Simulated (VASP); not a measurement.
# Ga: geometry relaxation (part 3 of 4)

Ga (Cmce, 4 atoms in the cell); Kohn-Sham DFT of a periodic cell, PBE, VASP PAW PBE potentials, recommended, no spin polarisation (VASP 6.6.1); cutoff 200 eV, 12×12×10 k-mesh, Gaussian smearing of 0.1 eV. The structure derives from an entry of the Crystallography Open Database.

Geometry of the input (Å; fractional positions):
```
2.2615  -3.8305  0.0000
2.2615  3.8305  0.0000
0.0000  0.0000  4.5240
Ga 0.8451  0.1549  0.0810
Ga 0.6549  0.3451  0.5810
Ga 0.1549  0.8451  0.9190
Ga 0.3451  0.6549  0.4190
```

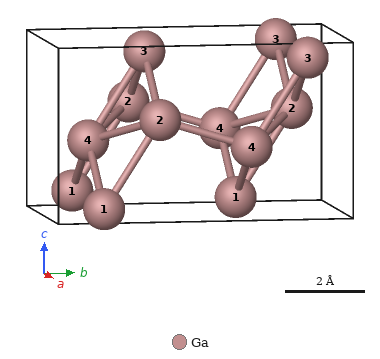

Figure 1. The input geometry (ball-and-stick view of the cell 2 times as large as that of the calculation, set on its symmetry axes, seen slightly off an axis; atoms are numbered from 1 in the order of the input).

**Parts of OUTCAR, continued**
```
 k-point     3 :       0.1667    0.0000    0.0000
  band No.  band energies     occupation
      1       3.9265      2.00000
      2       4.2245      2.00000
      3       4.9096      2.00000
      4       6.0005      2.00000
      5       6.2991      2.00000
      6       6.4487      2.00000
      7       6.6455      2.00000
      8       6.7723      2.00000
      9       7.3064      2.00000
     10       7.8001      2.00000
     11       8.2554      2.00000
     12       9.4155      2.00000
     13       9.4557      2.00000
     14      10.0760      2.00000
     15      10.2737      2.00000
     16      11.0851      2.00000
     17      11.6189      2.00000
     18      12.2039      2.00000
     19      12.6173      2.00000
     20      12.8265      2.00000
     21      12.9233      2.00000
     22      24.3739      2.00000
     23      24.8789      2.00000
     24      28.9294      2.00000
     25      29.4524      2.00000
     26      30.5706      2.00000
     27      39.2556      0.00000
     28      39.7256      0.00000
     29      42.0428      0.00000
     30      45.2997      0.00000
     31      45.3516      0.00000

 k-point     4 :       0.2500   -0.0000    0.0000
  band No.  band energies     occupation
      1       4.1407      2.00000
      2       4.7408      2.00000
      3       5.2443      2.00000
      4       6.0531      2.00000
      5       6.3692      2.00000
      6       6.4508      2.00000
      7       6.6424      2.00000
      8       6.9741      2.00000
      9       6.9994      2.00000
     10       7.1088      2.00000
     11       8.4916      2.00000
     12       9.4838      2.00000
     13       9.5935      2.00000
     14      10.1092      2.00000
     15      10.2250      2.00000
     16      11.2011      2.00000
     17      11.9149      2.00000
     18      12.0592      2.00000
     19      12.4684      2.00000
     20      12.8109      2.00000
     21      12.8531      2.00000
     22      21.7534      2.00000
     23      25.2690      2.00000
     24      28.2516      2.00000
     25      28.4536      2.00000
     26      30.3787      2.00000
     27      40.6981      0.00000
     28      41.1766      0.00000
     29      42.1731      0.00000
     30      43.6388      0.00000
     31      46.5619      0.00000

 k-point     5 :       0.3333   -0.0000    0.0000
  band No.  band energies     occupation
      1       4.2298      2.00000
      2       5.4281      2.00000
      3       5.8526      2.00000
      4       5.9017      2.00000
      5       6.1577      2.00000
      6       6.4218      2.00000
      7       6.5411      2.00000
      8       6.7560      2.00000
      9       6.8075      2.00000
     10       7.2956      2.00000
     11       8.7599      2.00000
     12       9.5047      2.00000
     13       9.8421      2.00000
     14       9.9090      2.00000
     15      10.5711      2.00000
     16      11.3753      2.00000
     17      11.8482      2.00000
     18      11.9772      2.00000
     19      12.1978      2.00000
     20      12.6974      2.00000
     21      13.0321      2.00000
     22      18.8308      2.00000
     23      26.4473      2.00000
     24      27.6079      2.00000
     25      27.6146      2.00000
     26      30.2681      2.00000
     27      39.5180      0.00000
     28      39.8831      0.00000
     29      44.0656      0.00000
     30      44.3796      0.00000
     31      46.3946      0.00000

 [... the levels of 18 k-points are left out ...]

 k-point    24 :      -0.4167    0.1667    0.0000
  band No.  band energies     occupation
      1       4.1434      2.00000
      2       4.9411      2.00000
      3       5.3140      2.00000
      4       5.7211      2.00000
      5       5.9438      2.00000
      6       6.2474      2.00000
      7       6.4914      2.00000
      8       7.1480      2.00000
      9       7.5114      2.00000
     10       7.9348      2.00000
     11       9.1005      2.00000
     12       9.3010      2.00000
     13       9.9580      2.00000
     14      10.6563      2.00000
     15      10.8092      2.00000
     16      11.1942      2.00000
     17      11.6120      2.00000
     18      12.1556      2.00000
     19      12.5413      2.00000
     20      12.6692      2.00000
     21      12.9099      2.00000
     22      18.4488      2.00000
     23      21.7793      2.00000
     24      27.4643      2.00000
     25      30.8490      2.00000
     26      33.9461      2.00000
     27      38.3811      0.00000
     28      39.2395      0.00000
     29      40.9394      0.00000
     30      41.9839      0.00000
     31      44.8030      0.00000

 [... further k-points ...]

------------------------ aborting loop because EDIFF is reached ----------------------------------------

  FORCE on cell =-STRESS in cart. coord.  units (eV):
  Direction    XX          YY          ZZ          XY          YZ          ZX
  --------------------------------------------------------------------------------------
  -------------------------------------------------------------------------------------
  Total      281.5430949    277.7544182    279.0974800      0.0000000      0.0000000      0.0000000
  in kB    24157.8335677  23832.7457815  23947.9873342      0.0000000      0.0000000      0.0000000
  external PRESSURE =   23979.5222278 kB  Pullay stress =       0.0000000 kB

 VOLUME and BASIS-vectors are now :
 -----------------------------------------------------------------------------
  energy-cutoff  :      200.00
  volume of cell :       18.67
      direct lattice vectors                 reciprocal lattice vectors
     1.400045244 -2.383415469  0.000000000     0.357131316 -0.209782980  0.000000000
     1.400045244  2.383415469  0.000000000     0.357131316  0.209782980 -0.000000000
     0.000000000  0.000000000  2.797857929     0.000000000  0.000000000  0.357416290

 POSITION                                       TOTAL-FORCE (eV/Angst)
 -----------------------------------------------------------------------------------
      1.40005     -1.64515      0.22587         0.000000     -9.953605     -1.703447
      1.40005     -0.73827      1.62480         0.000000      9.953605     -1.703447
      1.40005      1.64515      2.57199         0.000000      9.953605      1.703447
      1.40005      0.73827      1.17306         0.000000     -9.953605      1.703447
 -----------------------------------------------------------------------------------
    total drift:                               -0.000000     -0.000000     -0.000000

  FREE ENERGIE OF THE ION-ELECTRON SYSTEM (eV)
  ---------------------------------------------------
  free  energy   TOTEN  =       105.4095564732 eV

  energy  without entropy=      105.4117021575  energy(sigma->0) =      105.41062932

--------------------------------------- Ionic step        3  -------------------------------------------

 number of electron      51.9999954 magnetization

------------------------ aborting loop because EDIFF is reached ----------------------------------------

  FORCE on cell =-STRESS in cart. coord.  units (eV):
  Direction    XX          YY          ZZ          XY          YZ          ZX
  --------------------------------------------------------------------------------------
  -------------------------------------------------------------------------------------
  Total       -3.3004860     -1.7962236     -2.7482067      0.0000000      0.0000000      0.0000000
  in kB      -81.5562404    -44.3853560    -67.9092137      0.0000000      0.0000000      0.0000000
  external PRESSURE =     -64.6169367 kB  Pullay stress =       0.0000000 kB

 VOLUME and BASIS-vectors are now :
 -----------------------------------------------------------------------------
  energy-cutoff  :      200.00
  volume of cell :       64.84
      direct lattice vectors                 reciprocal lattice vectors
     2.122640134 -3.597241128  0.000000000     0.235555708 -0.138995408  0.000000000
     2.122640134  3.597241128  0.000000000     0.235555708  0.138995408 -0.000000000
     0.000000000  0.000000000  4.245759204     0.000000000  0.000000000  0.235529137

 POSITION                                       TOTAL-FORCE (eV/Angst)
 -----------------------------------------------------------------------------------
      2.12264     -2.48276      0.34432         0.000000      0.031633      0.068608
      2.12264     -1.11448      2.46719         0.000000     -0.031633      0.068608
      2.12264      2.48276      3.90144         0.000000     -0.031633     -0.068608
      2.12264      1.11448      1.77856         0.000000      0.031633     -0.068608
 -----------------------------------------------------------------------------------
    total drift:                                0.000000     -0.000000     -0.000000

  FREE ENERGIE OF THE ION-ELECTRON SYSTEM (eV)
  ---------------------------------------------------
  free  energy   TOTEN  =       -12.7916305545 eV

  energy  without entropy=      -12.7881398629  energy(sigma->0) =      -12.78988521

[... ionic steps 4 to 20 ...]

--------------------------------------- Ionic step       21  -------------------------------------------

 number of electron      51.9999938 magnetization

------------------------ aborting loop because EDIFF is reached ----------------------------------------

  FORCE on cell =-STRESS in cart. coord.  units (eV):
  Direction    XX          YY          ZZ          XY          YZ          ZX
  --------------------------------------------------------------------------------------
  -------------------------------------------------------------------------------------
  Total       -0.0047615     -0.0305449     -0.0016664      0.0000000      0.0000000      0.0000000
  in kB       -0.1204753     -0.7728415     -0.0421633      0.0000000      0.0000000      0.0000000
  external PRESSURE =      -0.3118267 kB  Pullay stress =       0.0000000 kB

 VOLUME and BASIS-vectors are now :
 -----------------------------------------------------------------------------
  energy-cutoff  :      200.00
  volume of cell :       63.32
      direct lattice vectors                 reciprocal lattice vectors
     2.095730177 -3.587037076 -0.000000000     0.238580331 -0.139390809 -0.000000000
     2.095730177  3.587037076  0.000000000     0.238580331  0.139390809  0.000000000
     0.000000000 -0.000000000  4.211697556     0.000000000 -0.000000000  0.237433953

 POSITION                                       TOTAL-FORCE (eV/Angst)
 -----------------------------------------------------------------------------------
      2.09573     -2.47931      0.35060         0.000000     -0.001393     -0.000522
      2.09573     -1.10773      2.45645         0.000000      0.001393     -0.000522
      2.09573      2.47931      3.86110         0.000000      0.001393      0.000522
      2.09573      1.10773      1.75525         0.000000     -0.001393      0.000522
 -----------------------------------------------------------------------------------
    total drift:                                0.000000     -0.000000      0.000000

  FREE ENERGIE OF THE ION-ELECTRON SYSTEM (eV)
  ---------------------------------------------------
  free  energy   TOTEN  =       -12.8278517242 eV

  energy  without entropy=      -12.8246511851  energy(sigma->0) =      -12.82625145

--------------------------------------- Ionic step       22  -------------------------------------------

 number of electron      51.9999939 magnetization

------------------------ aborting loop because EDIFF is reached ----------------------------------------

  FORCE on cell =-STRESS in cart. coord.  units (eV):
  Direction    XX          YY          ZZ          XY          YZ          ZX
  --------------------------------------------------------------------------------------
  -------------------------------------------------------------------------------------
  Total        0.0378525      0.0370486      0.0332791      0.0000000      0.0000000      0.0000000
  in kB        0.9579374      0.9375929      0.8421990      0.0000000      0.0000000      0.0000000
  external PRESSURE =       0.9125764 kB  Pullay stress =       0.0000000 kB

 VOLUME and BASIS-vectors are now :
 -----------------------------------------------------------------------------
  energy-cutoff  :      200.00
  volume of cell :       63.31
      direct lattice vectors                 reciprocal lattice vectors
     2.095631750 -3.586382493 -0.000000000     0.238591537 -0.139416250 -0.000000000
     2.095631750  3.586382493  0.000000000     0.238591537  0.139416250  0.000000000
     0.000000000 -0.000000000  4.211782814     0.000000000 -0.000000000  0.237429147

 POSITION                                       TOTAL-FORCE (eV/Angst)
 -----------------------------------------------------------------------------------
      2.09563     -2.47885      0.35069         0.000000      0.000114     -0.000186
      2.09563     -1.10753      2.45658         0.000000     -0.000114     -0.000186
      2.09563      2.47885      3.86110         0.000000     -0.000114      0.000186
      2.09563      1.10753      1.75521         0.000000      0.000114      0.000186
 -----------------------------------------------------------------------------------
    total drift:                                0.000000      0.000000      0.000000

  FREE ENERGIE OF THE ION-ELECTRON SYSTEM (eV)
  ---------------------------------------------------
  free  energy   TOTEN  =       -12.8278527470 eV

  energy  without entropy=      -12.8246577591  energy(sigma->0) =      -12.82625525

--------------------------------------- Ionic step       23  -------------------------------------------

 number of electron      51.9999939 magnetization

 Free energy of the ion-electron system (eV)
  ---------------------------------------------------
  ext. energy  EPLUGINS =         0.00000000
  ---------------------------------------------------
  free energy    TOTEN  =       -12.82785334 eV

  energy without entropy =      -12.82465635  energy(sigma->0) =      -12.82625484

 E-fermi :   7.1134     XC(G=0): -11.7373

 val. band max:        7.1083306240   @ k =  -0.3333   0.1667   0.1000
 cond. band min:       7.1208044051   @ k =  -0.1667   0.1667   0.2000
 fundamental gap:      0.0124737811
 Fermi energy:         7.1134439984

 k-point     1 :       0.0000    0.0000    0.0000
  band No.  band energies     occupation
      1      -8.6472      2.00000
      2      -8.6408      2.00000
      3      -8.5786      2.00000
      4      -8.5435      2.00000
      5      -8.5227      2.00000
      6      -8.4972      2.00000
      7      -8.4247      2.00000
      8      -8.2956      2.00000
      9      -8.2811      2.00000
     10      -8.2791      2.00000
     11      -8.2402      2.00000
     12      -8.2014      2.00000
     13      -8.1995      2.00000
     14      -8.1375      2.00000
     15      -8.0940      2.00000
     16      -8.0414      2.00000
     17      -7.9372      2.00000
     18      -7.9351      2.00000
     19      -7.8840      2.00000
     20      -7.7635      2.00000
     21      -5.6017      2.00000
     22       2.8589      2.00000
     23       2.8632      2.00000
     24       4.9621      2.00000
     25       5.9524      2.00000
     26       5.9687      2.00000
     27       8.0162      0.00000
     28       8.0299      0.00000
     29       8.3818      0.00000
     30      13.4164      0.00000
     31      13.5189      0.00000
```

(Continued in part 4 of 4.)

Timing: the PBE cell relaxation behind this (4 atoms in its input) needed 30 min of wall time on one MPI rank of AMD EPYC 7R13 (Zen 3). Launch command: `mpirun -np 1 vasp_std > vasp.out`. The host was shared, so the time is rough.

Refining the calculation:

A setting needs another look in the VASP run above. ENCUT = 200 eV lies below the default cutoff (ENMAX) of the Ga_d potential. An incomplete basis shows most in the stress, where it acts as a false pressure (Pulay stress), and so also in a relaxed cell. The usual choice for stresses is about 1.3 times the largest ENMAX.

So the calculation was run again with this line in the INCAR, and nothing else changed:

```
ENCUT = 380
```

|  | first run | second run |
| --- | --- | --- |
| relaxed volume per atom (Å³) | 15.83 | 20.18 |
| relaxed length of the first cell vector (Å) | 4.154 | 4.488 |
| relaxed length of the third cell vector (Å) | 4.212 | 4.578 |

With the change the relaxed volume per atom grows by 4.35 Å³ (27 %). As far as this setting goes, the second run's values are the better ones. The other settings and the input cell are as before, and weren't tested.

Both runs used VASP 6.6.1, the later one in a build with local bug fixes that don't change this comparison. The second took 32 min on one core of an Intel Xeon Platinum 8375C, on a shared host.
